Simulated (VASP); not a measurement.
**TaAlO$_{3}$: geometry relaxation (part 2 of 5)**

Continued. System: TaAlO$_{3}$ (10 atoms in the cell). Method: Kohn-Sham DFT of a periodic cell, PBE, VASP PAW PBE potentials, recommended, no spin polarisation (VASP 6.6.1); cutoff 520 eV, 3×3×3 k-mesh, Gaussian smearing of 0.15 eV. The structure was made by a generator; it need not be a known phase.

Geometry of the input (Å; fractional positions):
```
-2.9999  2.9999  4.0914
2.9999  -2.9999  4.0914
2.9999  2.9999  -4.0914
Ta 0.2500  0.2500  0.0000
Ta 0.7500  0.7500  0.0000
Al 0.5000  0.0000  0.5000
Al 0.0000  0.5000  0.5000
O  0.3226  0.8226  0.1451
O  0.6774  0.1774  0.8549
O  0.8226  0.6774  0.5000
O  0.1774  0.3226  0.5000
O  0.7500  0.2500  0.5000
O  0.2500  0.7500  0.5000
```

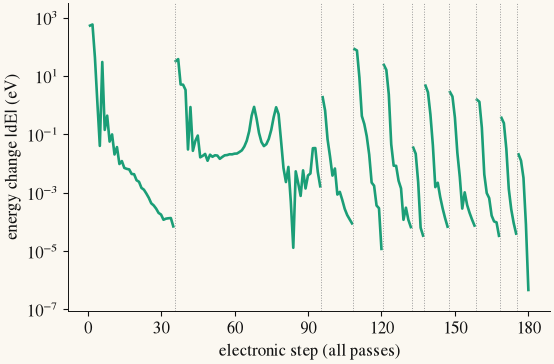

Convergence of the self-consistent field: energy change |dE| against the electronic step. Each stretch between dotted lines is the SCF of one geometry step of a relaxation. The 11 ionic steps take 5 to 60 electronic steps each. The density is held fixed in the first few steps, and dE rises again when its update begins.

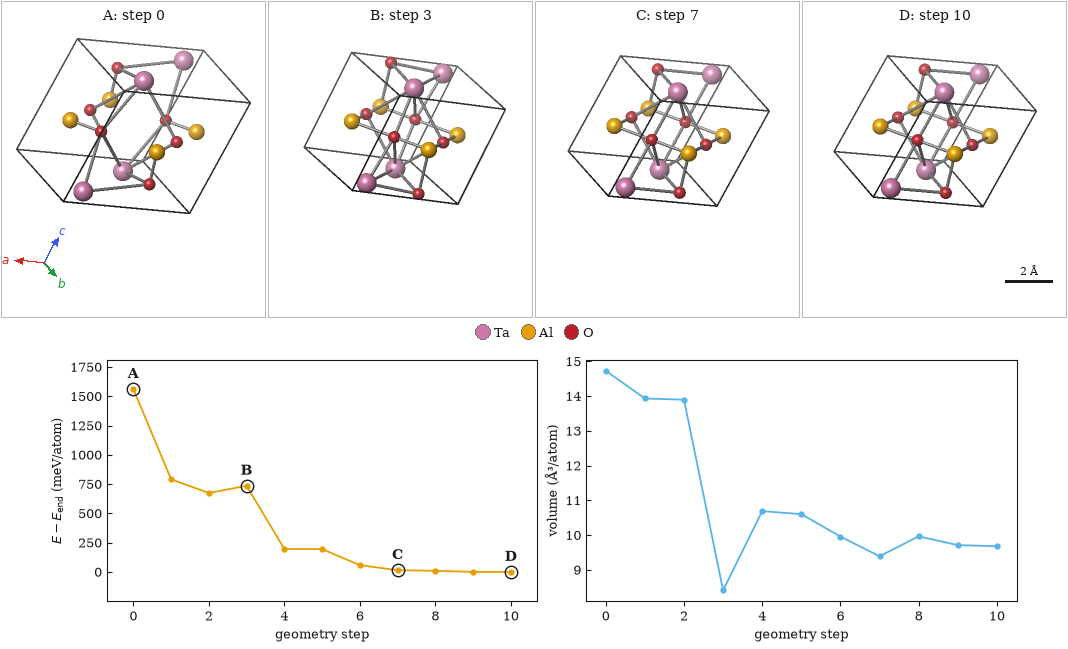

Frames of the relaxation (ball-and-stick view of the cell of the calculation, seen at an oblique angle) above the curves, on which the letters mark them (steps are counted from 0).

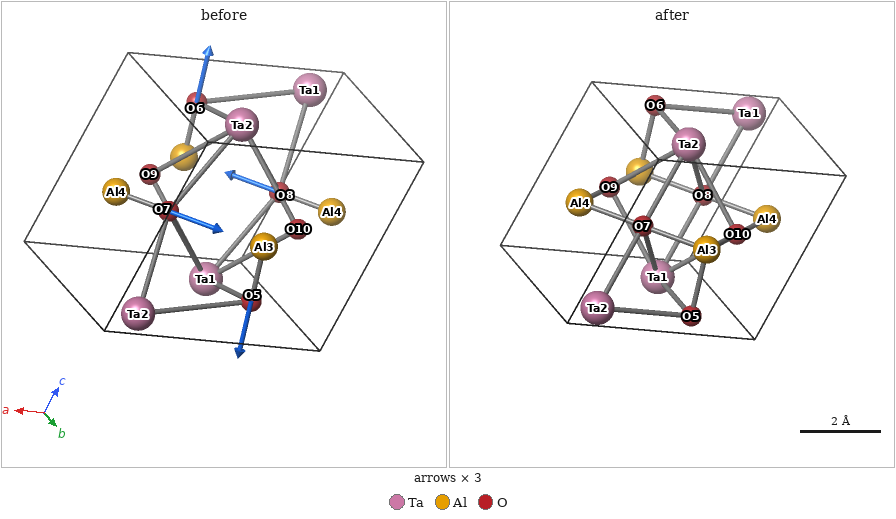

Before (left) and after (right) the relaxation, at one scale (ball-and-stick view of the cell of the calculation, seen at an oblique angle). The blue arrows give the displacements (without the part carried along by the change of the cell), magnified 3 times. The energy falls by 1562 meV per atom in 10 geometry steps. The largest force component goes from 8.6 to 0.038 eV/Å. The largest moves relative to the cell, 0.53 Å, are those of O5, O6, O7 and O8. Al and Ta stay in place. The volume changes by −34.3 %, with a = b = c 5.894 → 5.151 Å (−12.6 %), α 118.8° → 119.9°, β 118.8° → 119.9°, γ 92.1° → 90.2°. Distances before and after: Al3–O7 2.737 → 1.827 Å, Ta1–O5 3.011 → 2.575 Å, Ta1–O10 3.000 → 2.581 Å, Al3–O5 1.506 → 1.823 Å. New near contacts form: Al3–O7 (2.74 → 1.83 Å), Al3–O8 (2.74 → 1.83 Å), Al4–O5 (2.74 → 1.83 Å), Al4–O6 (2.74 → 1.83 Å). Among the angles that change: Ta1–O8–Ta1 156.4° → 179.9°, Ta1–O8–Al4 101.8° → 90.0°, Ta1–O8–Ta2 85.6° → 89.8°. The space group (tolerance 0.01 Å) goes from I4/mcm (No. 140) to P4/mmm (No. 123). (Atoms are counted from 1 in the order of the input.)

## Parts of OUTCAR
```
EDIFF = 1E-4
   EDIFFG = -0.08
   ENCUT = 520
   GGA = PE
   IBRION = 2
   ISIF = 3
   ISMEAR = 0
   LASPH = T
   LREAL = Auto
   NELM = 60
   NSW = 24
   PREC = Normal

 ion  position               nearest neighbor table
   1  0.250  0.250  0.000-
   2  0.750  0.750  0.000-
   3  0.500  0.000  0.500-   5 1.51   6 1.51   9 2.05  10 2.05
   4  0.000  0.500  0.500-   8 1.51   7 1.51   9 2.05  10 2.05
   5  0.323  0.823  0.145-   3 1.51
   6  0.677  0.177  0.855-   3 1.51
   7  0.823  0.677  0.500-   4 1.51
   8  0.177  0.323  0.500-   4 1.51
   9  0.750  0.250  0.500-   3 2.05   4 2.05
  10  0.250  0.750  0.500-   3 2.05   4 2.05

  LATTYP: Found a body centered tetragonal cell.
 ALAT       =     5.9997769600
 C/A-ratio  =     1.3638557291

  Lattice vectors:

 A1 = (  -2.9998884800,   2.9998884800,   4.0914150900)
 A2 = (   2.9998884800,  -2.9998884800,   4.0914150900)
 A3 = (   2.9998884800,   2.9998884800,  -4.0914150900)

Analysis of symmetry for initial positions (statically):
=====================================================================
 Subroutine PRICEL returns:
 Original cell was already a primitive cell.

 Routine SETGRP: Setting up the symmetry group for a
 body centered tetragonal supercell.

 Subroutine GETGRP returns: Found 16 space group operations
 (whereof  8 operations were pure point group operations)
 out of a pool of 16 trial point group operations.

The static configuration has the point symmetry C_4h.
 The point group associated with its full space group is D_4h.

Analysis of symmetry for dynamics (positions and initial velocities):
=====================================================================
 Subroutine PRICEL returns:
 Original cell was already a primitive cell.

 Routine SETGRP: Setting up the symmetry group for a
 body centered tetragonal supercell.

 Subroutine GETGRP returns: Found 16 space group operations
 (whereof  8 operations were pure point group operations)
 out of a pool of 16 trial point group operations.

The dynamic configuration has the point symmetry C_4h.
 The point group associated with its full space group is D_4h.

 Subroutine INISYM returns: Found 16 space group operations
 (whereof  8 operations are pure point group operations),
 and found     1 'primitive' translations

----------------------------------------------------------------------------------------

                                     Primitive cell

  volume of cell :     147.2800

  direct lattice vectors                    reciprocal lattice vectors
    -2.999888480  2.999888480  4.091415090     0.000000000  0.166672862  0.122207107
     2.999888480 -2.999888480  4.091415090     0.166672862  0.000000000  0.122207107
     2.999888480  2.999888480 -4.091415090     0.166672862  0.166672862  0.000000000

  length of vectors
     5.893923924  5.893923924  5.893923924     0.206674672  0.206674672  0.235711023

  position of ions in fractional coordinates (direct lattice)
     0.250000000  0.250000000  0.000000000
     0.750000000  0.750000000  0.000000000
     0.500000000  0.000000000  0.500000000
     0.000000000  0.500000000  0.500000000
     0.322551150  0.822551140  0.145102290
     0.677448860  0.177448850  0.854897710
     0.822551140  0.677448860  0.500000000
     0.177448850  0.322551150  0.500000000
     0.750000000  0.250000000  0.500000000
     0.250000000  0.750000000  0.500000000

  ion indices of the primitive-cell ions
   primitive index   ion index
                 1           1
                 2           2
                 3           3
                 4           4
                 5           5
                 6           6
                 7           7
                 8           8
                 9           9
                10          10

----------------------------------------------------------------------------------------

 KPOINTS: k-points

Automatic generation of k-mesh.
 Grid dimensions read from file:
 generate k-points for:    3    3    3

 Generating k-lattice:

  Cartesian coordinates                     Fractional coordinates (reciprocal lattice)
     0.000000000  0.055557621  0.040735702     0.333333333  0.000000000 -0.000000000
     0.055557621  0.000000000  0.040735702     0.000000000  0.333333333 -0.000000000
     0.055557621  0.055557621  0.000000000     0.000000000  0.000000000  0.333333333

  Length of vectors
     0.068891557  0.068891557  0.078570341

  Shift w.r.t. Gamma in fractional coordinates (k-lattice)
     0.000000000  0.000000000  0.000000000

 Subroutine IBZKPT returns following result:
 ===========================================

 Found      6 irreducible k-points:

 Following reciprocal coordinates:
            Coordinates               Weight
  0.000000  0.000000  0.000000      1.000000
  0.333333 -0.000000  0.000000      8.000000
  0.333333  0.333333  0.000000      8.000000
 -0.333333  0.333333  0.000000      4.000000
 -0.333333  0.333333  0.333333      4.000000
 -0.333333 -0.333333  0.333333      2.000000
   k-points           NKPTS =      6   k-points in BZ     NKDIM =      6   number of bands    NBANDS=     38
   number of dos      NEDOS =    301   number of ions     NIONS =     10
   total plane-waves  NPLWV =  46656
   dimension x,y,z NGX =    36 NGY =   36 NGZ =   36
   dimension x,y,z NGXF=    72 NGYF=   72 NGZF=   72
   ions per type =               2   2   6
   NGX,Y,Z   is equivalent  to a cutoff of  10.15, 10.15, 10.15 a.u.
   NGXF,Y,Z  is equivalent  to a cutoff of  20.31, 20.31, 20.31 a.u.
 SYSTEM =  unknown system
   PREC   = normal    normal or accurate (medium, high low for compatibility)
   ISTART =      0    job   : 0-new  1-cont  2-samecut
   ICHARG =      2    charge: 1-file 2-atom 10-const
   ISPIN  =      1    spin polarized calculation?
   LNONCOLLINEAR =      F non collinear calculations
   LSORBIT =      F    spin-orbit coupling
   LASPH  =      T    aspherical Exc in radial PAW
   ENCUT  =  520.0 eV  38.22 Ry    6.18 a.u.  10.96 10.96 10.96*2*pi/ulx,y,z
   NELM   =     60;   NELMIN=  2; NELMDL= -5     # of ELM steps
   EDIFF  = 0.1E-03   stopping-criterion for ELM
   LREAL  =      T    real-space projection
   EDIFFG = -.8E-01   stopping-criterion for IOM
   NSW    =     24    number of steps for IOM
   IBRION =      2    ionic relax: 0-MD 1-quasi-New 2-CG
   NFREE  =      1    steps in history (QN), initial steepest desc. (CG)
   ISIF   =      3    stress and relaxation
   ISYM   =      2    0-nonsym 1-usesym 2-fastsym
   POTIM  = 0.5000    time-step for ionic-motion
   TEBEG  =    0.0;   TEEND  =   0.0 temperature during run
   PSTRESS=    0.0 pullay stress
   NELECT =      64.0000    total number of electrons
   NUPDOWN=      -1.0000    fix difference up-down
   EMIN   =  10.00;   EMAX   =-10.00  energy-range for DOS
   EFERMI =   0.00;   METHOD = LEGACY
   ISMEAR =     0;   SIGMA  =   0.15  broadening in eV -4-tet -1-fermi 0-gaus
   EFERMI_NEDOS =   21; number of points for ismear=-14 and -15
   IALGO  =     68    algorithm
   IMIX   =      4    mixing-type and parameters
     AMIX     =   0.40;   BMIX     =  1.00
     AMIX_MAG =   1.60;   BMIX_MAG =  1.00
  volume/ion in A,a.u.               =      14.73        99.39
  Fermi-wavevector in a.u.,A,eV,Ry     =   1.239996  2.343252 20.920179  1.537590
  Thomas-Fermi vector in A             =   2.374455
   LORBIT       =      0    0 simple, 1 ext, 2 COOP (PROOUT), +10 PAW based schemes
   GGA     = PE    functional components
   LHFCALC =     F    Hartree Fock is set to
   AEXX    =    0.0000 exact exchange contribution
   IVDW    =     0    specifies the selected vdW correction
   LEPSILON=     F    determine dielectric tensor
   LRPA    =     F    only Hartree local field effects (RPA)
 conjugate gradient relaxation of ions
 non-spin polarized calculation
 RMM-DIIS sequential band-by-band and
 Gauss-broadening in eV      SIGMA  =   0.15
  energy-cutoff  :      520.00
  volume of cell :      147.28
 maximum number of plane-waves:      3986
   NGX = 21   NGY = 21   NGZ = 21

--------------------------------------- Ionic step        1  -------------------------------------------

 number of electron      63.9999957 magnetization

 Free energy of the ion-electron system (eV)
  ---------------------------------------------------
  ext. energy  EPLUGINS =         0.00000000
  ---------------------------------------------------
  free energy    TOTEN  =       -62.23762633 eV

  energy without entropy =      -62.07515247  energy(sigma->0) =      -62.15638940

 E-fermi :   3.5367     XC(G=0): -10.1020

 val. band max:        3.5206135692   @ k =   0.3333   0.3333   0.0000
 cond. band min:       3.5469387118   @ k =   0.3333   0.3333   0.0000
 fundamental gap:      0.0263251426
 Fermi energy:         3.5367472513

 k-point     1 :       0.0000    0.0000    0.0000
  band No.  band energies     occupation
      1     -33.4052      2.00000
      2     -33.4052      2.00000
      3     -33.3995      2.00000
      4     -33.3995      2.00000
      5     -33.3576      2.00000
      6     -33.3468      2.00000
      7     -15.7215      2.00000
      8     -14.8870      2.00000
      9     -14.6057      2.00000
     10     -14.6057      2.00000
     11     -13.9884      2.00000
     12     -13.5384      2.00000
     13      -2.9968      2.00000
     14      -2.1144      2.00000
     15      -1.5512      2.00000
     16      -1.5512      2.00000
     17      -1.2352      2.00000
     18      -1.2352      2.00000
     19      -0.9929      2.00000
     20      -0.8569      2.00000
     21       0.5468      2.00000
     22       0.7028      2.00000
     23       0.7028      2.00000
     24       0.7465      2.00000
     25       0.7839      2.00000
     26       1.2467      2.00000
     27       1.2467      2.00000
     28       2.0121      2.00000
     29       2.0121      2.00000
     30       2.0916      2.00000
     31       2.5835      2.00000
     32       2.6611      2.00000
     33       2.9576      2.00000
     34       3.6411      0.32538
     35       3.6413      0.32413
     36       3.6548      0.26568
     37       3.7111      0.10018
     38       4.4095      0.00000

 k-point     2 :       0.3333   -0.0000    0.0000
  band No.  band energies     occupation
      1     -33.4039      2.00000
      2     -33.4038      2.00000
      3     -33.4010      2.00000
      4     -33.4010      2.00000
      5     -33.3550      2.00000
      6     -33.3496      2.00000
      7     -15.5351      2.00000
      8     -15.1360      2.00000
      9     -14.5967      2.00000
     10     -14.5871      2.00000
     11     -13.8549      2.00000
     12     -13.6394      2.00000
     13      -2.7066      2.00000
     14      -2.3703      2.00000
     15      -1.5766      2.00000
     16      -1.5281      2.00000
     17      -1.0540      2.00000
     18      -0.9510      2.00000
     19      -0.7618      2.00000
     20      -0.4022      2.00000
     21      -0.3694      2.00000
     22      -0.1986      2.00000
     23       0.2435      2.00000
     24       0.4085      2.00000
     25       0.6410      2.00000
     26       0.6960      2.00000
     27       1.3549      2.00000
     28       1.6473      2.00000
     29       1.8544      2.00000
     30       1.9461      2.00000
     31       3.1519      1.99971
     32       3.2720      1.98745
     33       3.4858      1.36884
     34       3.5543      0.86825
     35       3.7263      0.07399
     36       3.7451      0.04951
     37       4.0512      0.00000
     38       4.1316      0.00000

 k-point     3 :       0.3333    0.3333    0.0000
  band No.  band energies     occupation
      1     -33.4067      2.00000
      2     -33.4044      2.00000
      3     -33.4005      2.00000
      4     -33.3983      2.00000
      5     -33.3555      2.00000
      6     -33.3491      2.00000
      7     -15.3501      2.00000
      8     -15.2854      2.00000
      9     -14.6255      2.00000
     10     -14.5931      2.00000
     11     -13.8631      2.00000
     12     -13.6298      2.00000
     13      -2.4328      2.00000
     14      -2.1668      2.00000
     15      -2.0012      2.00000
     16      -1.6135      2.00000
     17      -1.2050      2.00000
     18      -0.8111      2.00000
     19      -0.7207      2.00000
     20      -0.5255      2.00000
     21      -0.3879      2.00000
     22      -0.0504      2.00000
     23       0.1032      2.00000
     24       0.1052      2.00000
     25       0.4099      2.00000
     26       0.5818      2.00000
     27       1.0980      2.00000
     28       1.5438      2.00000
     29       1.5602      2.00000
     30       1.8165      2.00000
     31       3.5206      1.12090
     32       3.5469      0.92345
     33       3.8384      0.00445
     34       3.8832      0.00109
     35       3.9940      0.00002
     36       4.0618      0.00000
     37       4.2225      0.00000
     38       5.1966      0.00000
```

(Continued in part 3 of 5.)

Cost: the PBE cell relaxation behind this (10 atoms in its input) took 11 min (wall time) on one MPI rank of Intel Xeon Platinum 8175M (Skylake/Cascade Lake). Command: `mpirun -np 1 vasp_std > vasp.out`. The host was shared, so the time is rough.

A closer look at the VASP input:

There is a warning in the output of the VASP run above:

```
Your highest band is occupied at some k-points! Unless you are
performing a calculation for an insulator or semiconductor, without
unoccupied bands, you have included TOO FEW BANDS!! Please increase
the parameter NBANDS in file INCAR to ensure that the highest band
is unoccupied at all k-points. It is always recommended to include
a few unoccupied bands to accelerate the convergence of
molecular-dynamics runs (even for insulators or semiconductors),
since the presence of unoccupied bands improves wavefunction
prediction and helps to suppress 'band-crossings'.
```

With 38 bands the highest one wasn't always empty. A run without an empty band can't tell whether further states should be occupied, and if they should, its results are off.

So the calculation was run again with this line in the INCAR, and nothing else changed:

```
NBANDS = 54
```

The warning no longer appears.

|  | first run | second run |
| --- | --- | --- |
| energy per atom, σ → 0 (eV) | -7.7799 | -7.7831 |
| relaxed length of the first cell vector (Å) | 5.151 | 5.147 |

With the change the energy per atom falls by 0.0032 eV. As far as this setting goes, the second run's values are the better ones. But the second run ends far from its input cell, whose plane waves it kept, so it should be relaxed again from there. The other settings and the input cell are as before, and weren't tested.

Both runs used VASP 6.6.1, the later one in a build with local bug fixes that don't change this comparison. The second took 158 s on one core of an Intel Xeon 6975P-C, on a shared host.
